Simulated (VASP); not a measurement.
AlGaAs$_{2}$: geometry relaxation (part 4 of 5)

The same run, continued: AlGaAs$_{2}$ (interface cell, 16 atoms in the cell); Kohn-Sham DFT of a periodic cell, LDA, VASP PAW LDA potentials, recommended, no spin polarisation (VASP 6.6.1); cutoff 220 eV, 3×2×1 k-mesh, Gaussian smearing of 0.05 eV. 

Geometry of the input (Å; fractional positions):
```
4.0397  0.0000  0.0000
0.0000  5.7130  0.0000
0.0000  0.0000  16.1597
Al 0.0000  0.0000  0.0000
Al 0.5000  0.5000  0.1232
Al -0.0000  0.0000  0.2464
Al 0.5000  0.5000  0.3696
As -0.0000  0.2500  0.1232
As 0.5000  0.7500  0.0000
As -0.0000  0.2500  0.3696
As 0.5000  0.7500  0.2464
As -0.0000  0.2500  0.6196
As 0.5000  0.7500  0.4928
As -0.0000  0.2500  0.8732
As 0.5000  0.7500  0.7464
Ga -0.0000  0.0000  0.4928
Ga 0.5000  0.5000  0.6196
Ga -0.0000  0.0000  0.7464
Ga 0.5000  0.5000  0.8732
```

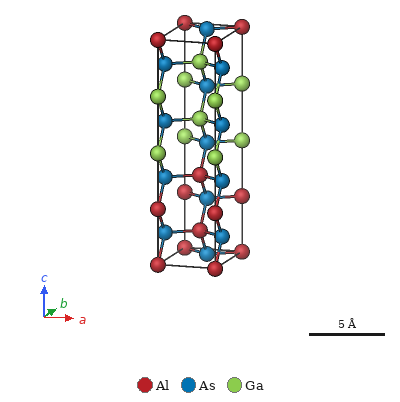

Figure 1. The geometry at step 3, counting from 0 (ball-and-stick view of the cell of the calculation, seen slightly off an axis).

### Parts of OUTCAR, continued
```
 k-point     2 :       0.3333    0.0000    0.0000
  band No.  band energies     occupation
      1     -11.0430      2.00000
      2     -11.0371      2.00000
      3     -11.0140      2.00000
      4     -11.0003      2.00000
      5     -10.9744      2.00000
      6     -10.9643      2.00000
      7     -10.9370      2.00000
      8     -10.9347      2.00000
      9     -10.9217      2.00000
     10     -10.9178      2.00000
     11     -10.9162      2.00000
     12     -10.9085      2.00000
     13     -10.8986      2.00000
     14     -10.8975      2.00000
     15     -10.8949      2.00000
     16     -10.8912      2.00000
     17     -10.8754      2.00000
     18     -10.8708      2.00000
     19     -10.8625      2.00000
     20     -10.8601      2.00000
     21      -7.7582      2.00000
     22      -7.2867      2.00000
     23      -7.2580      2.00000
     24      -6.4191      2.00000
     25      -6.3577      2.00000
     26      -6.3431      2.00000
     27      -6.1556      2.00000
     28      -6.1429      2.00000
     29      -2.4568      2.00000
     30      -2.3795      2.00000
     31      -1.9313      2.00000
     32      -1.4417      2.00000
     33      -1.4278      2.00000
     34      -0.4303      2.00000
     35      -0.2669      2.00000
     36       0.0375      2.00000
     37       0.2026      2.00000
     38       0.4627      2.00000
     39       0.4722      2.00000
     40       1.0422      2.00000
     41       1.0472      2.00000
     42       1.2325      2.00000
     43       1.2352      2.00000
     44       1.4731      2.00000
     45       1.4736      2.00000
     46       1.8693      2.00000
     47       1.9681      2.00000
     48       1.9693      2.00000
     49       2.1941      2.00000
     50       2.2011      2.00000
     51       2.5775      2.00000
     52       3.8430      2.00000
     53       5.8056      0.00000
     54       5.8264      0.00000
     55       5.9668      0.00000
     56       6.0404      0.00000
     57       6.4231      0.00000
     58       6.5092      0.00000
     59       6.7296      0.00000
     60       7.1081      0.00000
     61       7.2548      0.00000
     62       7.6602      0.00000
     63       7.9264      0.00000
     64       7.9338      0.00000

 k-point     3 :       0.0000    0.5000    0.0000
  band No.  band energies     occupation
      1     -11.0303      2.00000
      2     -11.0298      2.00000
      3     -11.0071      2.00000
      4     -11.0067      2.00000
      5     -10.9619      2.00000
      6     -10.9611      2.00000
      7     -10.9327      2.00000
      8     -10.9325      2.00000
      9     -10.9306      2.00000
     10     -10.9302      2.00000
     11     -10.9128      2.00000
     12     -10.9111      2.00000
     13     -10.9001      2.00000
     14     -10.8999      2.00000
     15     -10.8855      2.00000
     16     -10.8848      2.00000
     17     -10.8737      2.00000
     18     -10.8719      2.00000
     19     -10.8617      2.00000
     20     -10.8602      2.00000
     21      -7.6495      2.00000
     22      -7.6475      2.00000
     23      -7.2429      2.00000
     24      -7.2413      2.00000
     25      -7.1995      2.00000
     26      -7.1969      2.00000
     27      -6.7081      2.00000
     28      -6.7080      2.00000
     29      -2.2654      2.00000
     30      -2.2641      2.00000
     31      -0.9713      2.00000
     32      -0.9706      2.00000
     33      -0.8525      2.00000
     34      -0.8518      2.00000
     35       0.2336      2.00000
     36       0.2341      2.00000
     37       2.2386      2.00000
     38       2.2406      2.00000
     39       2.2728      2.00000
     40       2.2732      2.00000
     41       2.2850      2.00000
     42       2.2852      2.00000
     43       2.5278      2.00000
     44       2.5310      2.00000
     45       2.5654      2.00000
     46       2.5676      2.00000
     47       2.8077      2.00000
     48       2.8084      2.00000
     49       2.8552      2.00000
     50       2.8555      2.00000
     51       2.9243      2.00000
     52       2.9269      2.00000
     53       5.1882      0.00000
     54       5.1892      0.00000
     55       6.1205      0.00000
     56       6.1232      0.00000
     57       6.4460      0.00000
     58       6.4487      0.00000
     59       6.5106      0.00000
     60       6.5120      0.00000
     61       7.5133      0.00000
     62       7.5151      0.00000
     63       8.2005      0.00000
     64       8.2012      0.00000

 k-point     4 :       0.3333    0.5000    0.0000
  band No.  band energies     occupation
      1     -11.0349      2.00000
      2     -11.0342      2.00000
      3     -11.0054      2.00000
      4     -11.0051      2.00000
      5     -10.9675      2.00000
      6     -10.9671      2.00000
      7     -10.9381      2.00000
      8     -10.9378      2.00000
      9     -10.9274      2.00000
     10     -10.9270      2.00000
     11     -10.9173      2.00000
     12     -10.9159      2.00000
     13     -10.8950      2.00000
     14     -10.8946      2.00000
     15     -10.8937      2.00000
     16     -10.8935      2.00000
     17     -10.8688      2.00000
     18     -10.8685      2.00000
     19     -10.8668      2.00000
     20     -10.8664      2.00000
     21      -7.1304      2.00000
     22      -7.1293      2.00000
     23      -6.7511      2.00000
     24      -6.7506      2.00000
     25      -6.7450      2.00000
     26      -6.7428      2.00000
     27      -6.2571      2.00000
     28      -6.2563      2.00000
     29      -2.1814      2.00000
     30      -2.1797      2.00000
     31      -1.9770      2.00000
     32      -1.9749      2.00000
     33      -1.3233      2.00000
     34      -1.3216      2.00000
     35      -1.2776      2.00000
     36      -1.2763      2.00000
     37       0.4786      2.00000
     38       0.4790      2.00000
     39       0.7901      2.00000
     40       0.7903      2.00000
     41       0.8075      2.00000
     42       0.8080      2.00000
     43       1.6123      2.00000
     44       1.6124      2.00000
     45       2.5410      2.00000
     46       2.5416      2.00000
     47       2.6353      2.00000
     48       2.6356      2.00000
     49       2.6800      2.00000
     50       2.6809      2.00000
     51       3.1698      2.00000
     52       3.1702      2.00000
     53       6.2402      0.00000
     54       6.2412      0.00000
     55       6.8549      0.00000
     56       6.8557      0.00000
     57       6.9499      0.00000
     58       6.9500      0.00000
     59       7.5871      0.00000
     60       7.5882      0.00000
     61       8.1963      0.00000
     62       8.1964      0.00000
     63       8.2998      0.00000
     64       8.3003      0.00000

------------------------ aborting loop because EDIFF is reached ----------------------------------------

  FORCE on cell =-STRESS in cart. coord.  units (eV):
  Direction    XX          YY          ZZ          XY          YZ          ZX
  --------------------------------------------------------------------------------------
  -------------------------------------------------------------------------------------
  Total      -14.2070300    -17.6689452      0.1133376      0.0000000     -0.0034065      0.0000000
  in kB      -64.0536423    -79.6619912      0.5109927      0.0000000     -0.0153586      0.0000000
  external PRESSURE =     -47.7348803 kB  Pullay stress =       0.0000000 kB

 VOLUME and BASIS-vectors are now :
 -----------------------------------------------------------------------------
  energy-cutoff  :      220.00
  volume of cell :      355.36
      direct lattice vectors                 reciprocal lattice vectors
     4.039695278  0.000000000  0.000000000     0.247543424  0.000000000  0.000000000
     0.000000000  5.712991850  0.000000000     0.000000000  0.175039634  0.000000000
     0.000000000  0.000000000 15.397770360     0.000000000  0.000000000  0.064944468

 POSITION                                       TOTAL-FORCE (eV/Angst)
 -----------------------------------------------------------------------------------
      0.00000      5.69151     15.33384         0.000000     -0.003390     -0.011186
      2.01985      2.83618      1.86776         0.000000     -0.004762     -0.015374
      0.00000      5.69143      3.79750         0.000000      0.009683      0.005811
      2.01985      2.83534      5.72723         0.000000     -0.007199      0.016068
      0.00000      1.44668      1.86835         0.000000      0.006253     -0.001591
      2.01985      4.30236     15.33352         0.000000     -0.000054      0.006774
      0.00000      1.44550      5.72745         0.000000      0.006473      0.000939
      2.01985      4.30501      3.79652         0.000000     -0.010487     -0.001220
      0.00000      1.44967      9.56969         0.000000     -0.006313      0.001189
      2.01985      4.30608      7.65277         0.000000     -0.001950     -0.012546
      0.00000      1.45050     13.40963         0.000000     -0.012355      0.001555
      2.01985      4.30492     11.49116         0.000000      0.006878     -0.000560
      0.00000      5.69393      7.65574         0.000000      0.002952      0.006130
      2.01985      2.83795      9.57124         0.000000      0.008970      0.008373
      0.00000      5.69592     11.48943         0.000000     -0.005149      0.002223
      2.01985      2.83694     13.40606         0.000000      0.010451     -0.006585
 -----------------------------------------------------------------------------------
    total drift:                               -0.000000      0.008244      0.006157

  FREE ENERGIE OF THE ION-ELECTRON SYSTEM (eV)
  ---------------------------------------------------
  free  energy   TOTEN  =       -79.3811462916 eV

  energy  without entropy=      -79.3811462916  energy(sigma->0) =      -79.38114629

 reached required accuracy - stopping structural energy minimisation
```

### CONTCAR
```
AlGaAs2
   1.00000000000000
     4.0396952779999999    0.0000000000000000    0.0000000000000000
     0.0000000000000000    5.7129918499999999    0.0000000000000000
     0.0000000000000000    0.0000000000000000   15.3977703598174003
  Al              As              Ga
     4     8     4
Direct
     0.0000000000000000    0.9962401277064032    0.9958483684051713
     0.5000000000000000    0.4964443632112117    0.1213008285960191
     0.0000000000000000    0.9962257609162775    0.2466269211524013
     0.5000000000000000    0.4962968426720687    0.3719517460498962
     0.0000000000000000    0.2532256996198529    0.1213393146045843
     0.5000000000000000    0.7530842623142261    0.9958271119874353
     0.0000000000000000    0.2530203105248358    0.3719660315904783
     0.5000000000000000    0.7535474231061972    0.2465629471176581
     0.0000000000000000    0.2537504591749425    0.6214983831772960
     0.5000000000000000    0.7537338616612371    0.4970053325881331
     0.0000000000000000    0.2538944597109991    0.8708813437086609
     0.5000000000000000    0.7535314407620838    0.7462873931847672
     0.0000000000000000    0.9966625701384854    0.4971981314190406
     0.5000000000000000    0.4967541170577223    0.6215993232167115
     0.0000000000000000    0.9970118642507795    0.7461748067959081
     0.5000000000000000    0.4965764371726770    0.8706491674058492

  0.00000000E+00  0.00000000E+00  0.00000000E+00
  0.00000000E+00  0.00000000E+00  0.00000000E+00
  0.00000000E+00  0.00000000E+00  0.00000000E+00
  0.00000000E+00  0.00000000E+00  0.00000000E+00
  0.00000000E+00  0.00000000E+00  0.00000000E+00
  0.00000000E+00  0.00000000E+00  0.00000000E+00
  0.00000000E+00  0.00000000E+00  0.00000000E+00
  0.00000000E+00  0.00000000E+00  0.00000000E+00
  0.00000000E+00  0.00000000E+00  0.00000000E+00
  0.00000000E+00  0.00000000E+00  0.00000000E+00
  0.00000000E+00  0.00000000E+00  0.00000000E+00
  0.00000000E+00  0.00000000E+00  0.00000000E+00
  0.00000000E+00  0.00000000E+00  0.00000000E+00
  0.00000000E+00  0.00000000E+00  0.00000000E+00
  0.00000000E+00  0.00000000E+00  0.00000000E+00
  0.00000000E+00  0.00000000E+00  0.00000000E+00
```

### Trajectory as extended XYZ (Å, eV, eV/Å), 13 frames, from step=0 to step=12
```
16
Lattice="4.0397 0.0000 0.0000 0.0000 5.7130 0.0000 0.0000 0.0000 16.1597" Properties=species:S:1:pos:R:3:forces:R:3 step=0 energy=-78.82337
Al    0.0000    0.0000    0.0000    0.0000  -0.0272  -0.2603
Al    2.0198    2.8565    1.9910    0.0000  -0.1170  -0.0242
Al    0.0000    0.0000    3.9821    0.0000  -0.1248   0.0062
Al    2.0198    2.8565    5.9731    0.0000  -0.1304   0.0451
As    0.0000    1.4282    1.9910    0.0000   0.1339  -0.0053
As    2.0198    4.2847    0.0000    0.0000   0.0203  -0.2982
As    0.0000    1.4282    5.9731    0.0000   0.1304   0.0570
As    2.0198    4.2847    3.9821    0.0000   0.1195  -0.0120
As    0.0000    1.4282   10.0130    0.0000  -0.1181   0.0019
As    2.0198    4.2847    7.9641    0.0000   0.0090   0.3319
As    0.0000    1.4282   14.1108    0.0000  -0.1083  -0.0638
As    2.0198    4.2847   12.0619    0.0000  -0.0989   0.0211
Ga    0.0000    0.0000    7.9641    0.0000   0.0056   0.2628
Ga    2.0198    2.8565   10.0130    0.0000   0.1008   0.0050
Ga    0.0000    0.0000   12.0619    0.0000   0.1082  -0.0081
Ga    2.0198    2.8565   14.1108    0.0000   0.0970  -0.0590
16
Lattice="4.0397 0.0000 0.0000 0.0000 5.7130 0.0000 0.0000 0.0000 15.1200" Properties=species:S:1:pos:R:3:forces:R:3 step=1 energy=-79.15380
Al    0.0000    5.7117   15.1083    0.0000  -0.5818  -0.2263
Al    2.0198    2.8509    1.8618    0.0000  -0.6365  -0.0905
Al    0.0000    5.7070    3.7262    0.0000  -0.6587   0.0185
Al    2.0198    2.8502    5.5909    0.0000  -0.6269   0.1112
As    0.0000    1.4347    1.8627    0.0000   0.6497  -0.0680
As    2.0198    4.2857   15.1066    0.0000   0.5483  -0.2096
As    0.0000    1.4345    5.5914    0.0000   0.6069   0.0777
As    2.0198    4.2905    3.7253    0.0000   0.6746   0.0103
As    0.0000    1.4226    9.3689    0.0000   0.4726   0.0622
As    2.0198    4.2852    7.4667    0.0000   0.5628   0.1975
As    0.0000    1.4230   13.2001    0.0000   0.5102  -0.0861
As    2.0198    4.2800   11.2868    0.0000   0.4493  -0.0065
Ga    0.0000    0.0003    7.4636    0.0000  -0.5388   0.2385
Ga    2.0198    2.8614    9.3690    0.0000  -0.4832   0.0971
Ga    0.0000    0.0052   11.2855    0.0000  -0.4618  -0.0135
Ga    2.0198    2.8612   13.2003    0.0000  -0.4868  -0.1124
16
Lattice="4.0397 0.0000 0.0000 0.0000 5.7130 0.0000 0.0000 0.0000 15.4784" Properties=species:S:1:pos:R:3:forces:R:3 step=2 energy=-79.29440
Al    0.0000    5.7121   15.4708    0.0000  -0.3520  -0.2535
Al    2.0198    2.8528    1.9064    0.0000  -0.4238  -0.0651
Al    0.0000    5.7090    3.8144    0.0000  -0.4380   0.0141
Al    2.0198    2.8524    5.7226    0.0000  -0.4241   0.0880
As    0.0000    1.4325    1.9069    0.0000   0.4353  -0.0417
As    2.0198    4.2854   15.4697    0.0000   0.3252  -0.2559
As    0.0000    1.4324    5.7230    0.0000   0.4061   0.0716
As    2.0198    4.2885    3.8138    0.0000   0.4433   0.0009
As    0.0000    1.4245    9.5910    0.0000   0.2236   0.0362
As    2.0198    4.2850    7.6381    0.0000   0.3303   0.2625
As    0.0000    1.4248   13.5141    0.0000   0.2506  -0.0793
As    2.0198    4.2816   11.5540    0.0000   0.2196   0.0056
Ga    0.0000    0.0002    7.6361    0.0000  -0.3073   0.2623
Ga    2.0198    2.8597    9.5910    0.0000  -0.2325   0.0642
Ga    0.0000    0.0034   11.5532    0.0000  -0.2202  -0.0095
Ga    2.0198    2.8596   13.5142    0.0000  -0.2361  -0.1004
16
Lattice="4.0397 0.0000 0.0000 0.0000 5.7130 0.0000 0.0000 0.0000 15.4257" Properties=species:S:1:pos:R:3:forces:R:3 step=3 energy=-79.35602
Al    0.0000    5.6962   15.4060    0.0000  -0.0761  -0.1388
Al    2.0198    2.8334    1.8969    0.0000  -0.0488  -0.0772
Al    0.0000    5.6890    3.8020    0.0000  -0.0639   0.0114
Al    2.0198    2.8329    5.7072    0.0000  -0.0469   0.0957
As    0.0000    1.4525    1.8986    0.0000   0.0493  -0.0623
As    2.0198    4.3001   15.4047    0.0000   0.0636  -0.1131
As    0.0000    1.4510    5.7069    0.0000   0.0425   0.0665
As    2.0198    4.3088    3.8009    0.0000   0.0679   0.0054
As    0.0000    1.4342    9.5599    0.0000   0.1009   0.0625
As    2.0198    4.2999    7.6249    0.0000   0.0794   0.1055
As    0.0000    1.4357   13.4643    0.0000   0.1061  -0.0752
As    2.0198    4.2912   11.5150    0.0000   0.0808  -0.0051
Ga    0.0000    5.6994    7.6226    0.0000  -0.0789   0.1514
Ga    2.0198    2.8496    9.5613    0.0000  -0.0974   0.0838
Ga    0.0000    5.7069   11.5134    0.0000  -0.0806  -0.0106
Ga    2.0198    2.8493   13.4635    0.0000  -0.0978  -0.1002
16
Lattice="4.0397 0.0000 0.0000 0.0000 5.7130 0.0000 0.0000 0.0000 15.4072" Properties=species:S:1:pos:R:3:forces:R:3 step=4 energy=-79.36056
Al    0.0000    5.6906   15.3832    0.0000   0.0201  -0.1019
Al    2.0198    2.8266    1.8936    0.0000   0.0821  -0.0808
Al    0.0000    5.6819    3.7977    0.0000   0.0673   0.0107
Al    2.0198    2.8261    5.7018    0.0000   0.0845   0.0981
As    0.0000    1.4595    1.8956    0.0000  -0.0855  -0.0682
As    2.0198    4.3052   15.3818    0.0000  -0.0278  -0.0659
As    0.0000    1.4576    5.7012    0.0000  -0.0843   0.0642
As    2.0198    4.3160    3.7963    0.0000  -0.0639   0.0067
As    0.0000    1.4376    9.5490    0.0000   0.0574   0.0712
As    2.0198    4.3051    7.6202    0.0000  -0.0085   0.0534
As    0.0000    1.4396   13.4468    0.0000   0.0546  -0.0733
As    2.0198    4.2945   11.5013    0.0000   0.0317  -0.0087
Ga    0.0000    5.6945    7.6179    0.0000   0.0013   0.1153
Ga    2.0198    2.8460    9.5508    0.0000  -0.0494   0.0901
Ga    0.0000    5.7035   11.4994    0.0000  -0.0312  -0.0111
Ga    2.0198    2.8457   13.4457    0.0000  -0.0485  -0.0996
16
Lattice="4.0397 0.0000 0.0000 0.0000 5.7130 0.0000 0.0000 0.0000 15.3889" Properties=species:S:1:pos:R:3:forces:R:3 step=5 energy=-79.36633
Al    0.0000    5.6903   15.3590    0.0000   0.0170  -0.0854
Al    2.0198    2.8289    1.8872    0.0000   0.0423  -0.0574
Al    0.0000    5.6835    3.7938    0.0000   0.0417   0.0037
Al    2.0198    2.8285    5.7001    0.0000   0.0417   0.0665
As    0.0000    1.4571    1.8899    0.0000  -0.0526  -0.0661
As    2.0198    4.3051   15.3593    0.0000  -0.0204  -0.0876
As    0.0000    1.4551    5.6978    0.0000  -0.0487   0.0744
As    2.0198    4.3146    3.7921    0.0000  -0.0469   0.0071
As    0.0000    1.4412    9.5412    0.0000   0.0237   0.0676
As    2.0198    4.3060    7.6148    0.0000  -0.0107   0.0840
As    0.0000    1.4431   13.4270    0.0000   0.0203  -0.0712
As    2.0198    4.2968   11.4872    0.0000   0.0185  -0.0086
Ga    0.0000    5.6934    7.6155    0.0000   0.0101   0.0895
Ga    2.0198    2.8428    9.5440    0.0000  -0.0118   0.0595
Ga    0.0000    5.7012   11.4852    0.0000  -0.0107  -0.0065
Ga    2.0198    2.8425   13.4245    0.0000  -0.0135  -0.0695
16
Lattice="4.0397 0.0000 0.0000 0.0000 5.7130 0.0000 0.0000 0.0000 15.3644" Properties=species:S:1:pos:R:3:forces:R:3 step=6 energy=-79.37060
Al    0.0000    5.6898   15.3267    0.0000   0.0131  -0.0637
Al    2.0198    2.8320    1.8787    0.0000  -0.0104  -0.0260
Al    0.0000    5.6855    3.7885    0.0000   0.0079  -0.0059
Al    2.0198    2.8317    5.6977    0.0000  -0.0152   0.0238
As    0.0000    1.4538    1.8823    0.0000  -0.0087  -0.0634
As    2.0198    4.3050   15.3293    0.0000  -0.0104  -0.1170
As    0.0000    1.4518    5.6932    0.0000  -0.0015   0.0882
As    2.0198    4.3128    3.7865    0.0000  -0.0243   0.0075
As    0.0000    1.4459    9.5308    0.0000  -0.0213   0.0623
As    2.0198    4.3071    7.6076    0.0000  -0.0132   0.1251
As    0.0000    1.4478   13.4005    0.0000  -0.0256  -0.0683
As    2.0198    4.2999   11.4684    0.0000   0.0015  -0.0085
Ga    0.0000    5.6920    7.6121    0.0000   0.0233   0.0596
Ga    2.0198    2.8385    9.5350    0.0000   0.0375   0.0234
Ga    0.0000    5.6981   11.4661    0.0000   0.0160  -0.0014
Ga    2.0198    2.8382   13.3963    0.0000   0.0313  -0.0357
```

(Continued in part 5 of 5.)

Timing: the LDA cell relaxation behind this (16 atoms in its input) took 34 s (wall time) on 8 MPI ranks of Intel Xeon Platinum 8559C (Emerald Rapids). Command: `mpirun -np 8 vasp_std > vasp.out`. The host was shared with other jobs.

A second look at the settings:

There is a fault in the input of the VASP run above. ENCUT = 220 eV lies below the default cutoff (ENMAX) of the Ga_d potential. An incomplete basis shows most in the stress, where it acts as a false pressure (Pulay stress), and so also in a relaxed cell. The usual choice for stresses is about 1.3 times the largest ENMAX.

So the calculation was run again with this line in the INCAR, all else as before:

```
ENCUT = 380
```

|  | first run | second run |
| --- | --- | --- |
| relaxed volume per atom (Å³) | 22.21 | 22.81 |
| relaxed length of the third cell vector (Å) | 15.398 | 15.815 |

With the change the relaxed volume per atom grows by 0.60 Å³ (2.7 %). As far as this setting goes, the second run's values are the better ones. The other settings and the input cell are as before, and weren't tested. Both runs hold part of the cell fixed (LATTICE_CONSTRAINTS).

Both runs used VASP 6.6.1, the later one in a build with local bug fixes that don't change this comparison. The second took 6.0 min on one core of an Intel Xeon 6975P-C, on a shared host.
